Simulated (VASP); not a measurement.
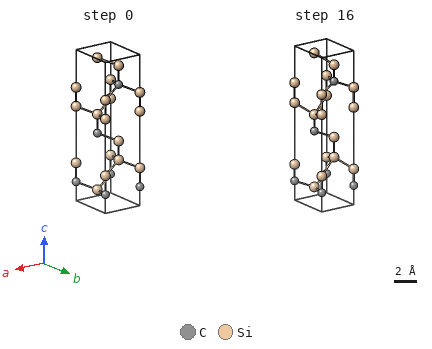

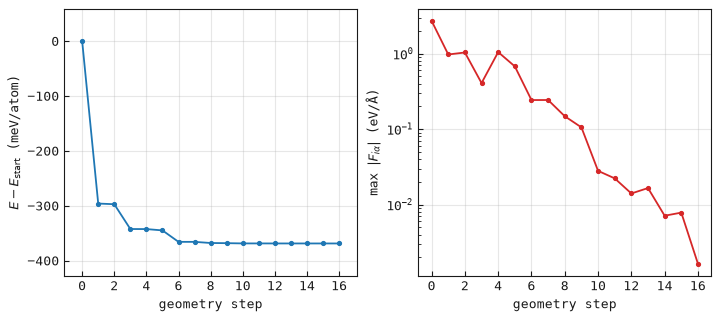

First and last geometry of a relaxation of crystalline Si3C (a generated structure, set up in R3m), with the history of the run. The picture is a ball-and-stick view of the conventional cell (3 times the calculation's cell), seen from a free direction. Lengths and directions refer to the drawn axes.

The run lets cell and atoms move.

Theory: Kohn-Sham DFT of a periodic cell, PBEsol, VASP PAW PBE potentials, recommended in VASP.

Input file:
```
ALGO = Normal
EDIFF = 1E-7
EDIFFG = -0.005
ENCUT = 200
GGA = PS
IBRION = 2
ISIF = 3
ISMEAR = 0
LASPH = True
LCHARG = False
LREAL = False
LWAVE = False
NELM = 80
NSW = 40
PREC = Accurate
SIGMA = 0.02
```

Launched with:
```bash
cat potpaw_PBE.64/C/POTCAR potpaw_PBE.64/Si/POTCAR > POTCAR
mpirun -np 1 vasp_std > vasp.out
```

### Read the history and describe the run.

It converged. The largest move relative to the cell is that of a Si atom, 0.32 Å along −c. Largest moves by element: Si 0.32 Å, C 0.01 Å. The volume changes by −12.4 %, with a = b 3.517 → 3.258 Å (−7.4 %), c 17.232 → 17.585 Å (+2.0 %). Among the contacts that change: Si–Si 3.517 → 3.051 Å, C–Si 2.154 → 1.885 Å, C–Si 2.154 → 1.951 Å, Si–Si 2.154 → 2.285 Å. Bond angles that change, for instance: Si–Si–Si 109.5° → 94.5°, C–Si–Si 109.5° → 122.0°, Si–Si–Si 109.5° → 122.0°. The space group stays R3m (No. 160). The energy falls by 369 meV per atom in 16 geometry steps. The largest force component goes from 2.7 to 0.0016 eV/Å. The pressure goes from −5.39 to 0.01 GPa. The volume changes by over a tenth within one run on a fixed set of plane waves, so the end point should be relaxed again from the new cell.

Run time: the PBEsol cell relaxation behind this (4 atoms in its input) took 55 s of wall time on one MPI rank of Intel Xeon Platinum 8375C (Ice Lake). The host was shared with other jobs, which can slow a run.

Follow-up:

A setting needs another look in the VASP run above. ENCUT = 200 eV lies below the default cutoff (ENMAX) of the C potential. An incomplete basis shows most in the stress, where it acts as a false pressure (Pulay stress), and so also in a relaxed cell. The usual choice for stresses is about 1.3 times the largest ENMAX.

The run was repeated with this line in the INCAR, all else as before:

```
ENCUT = 520
```

|  | first run | second run |
| --- | --- | --- |
| relaxed volume per atom (Å³) | 13.47 | 14.32 |
| relaxed length of the first cell vector (Å) | 3.258 | 3.332 |
| relaxed length of the third cell vector (Å) | 6.156 | 6.262 |

With the change the relaxed volume per atom grows by 0.85 Å³ (6.3 %). As far as this setting goes, the second run's values are the better ones. But the second run ends far from its input cell, whose plane waves it kept, so it should be relaxed again from there. The other settings and the input cell are as before, and weren't tested. The table's cell vectors are those of the input file, which needn't be the axes named or drawn above.

Both runs used VASP 6.6.1, the later one in a build with local bug fixes that don't change this comparison. The second took 208 s on one core of an Intel Xeon 6975P-C, on a shared host.
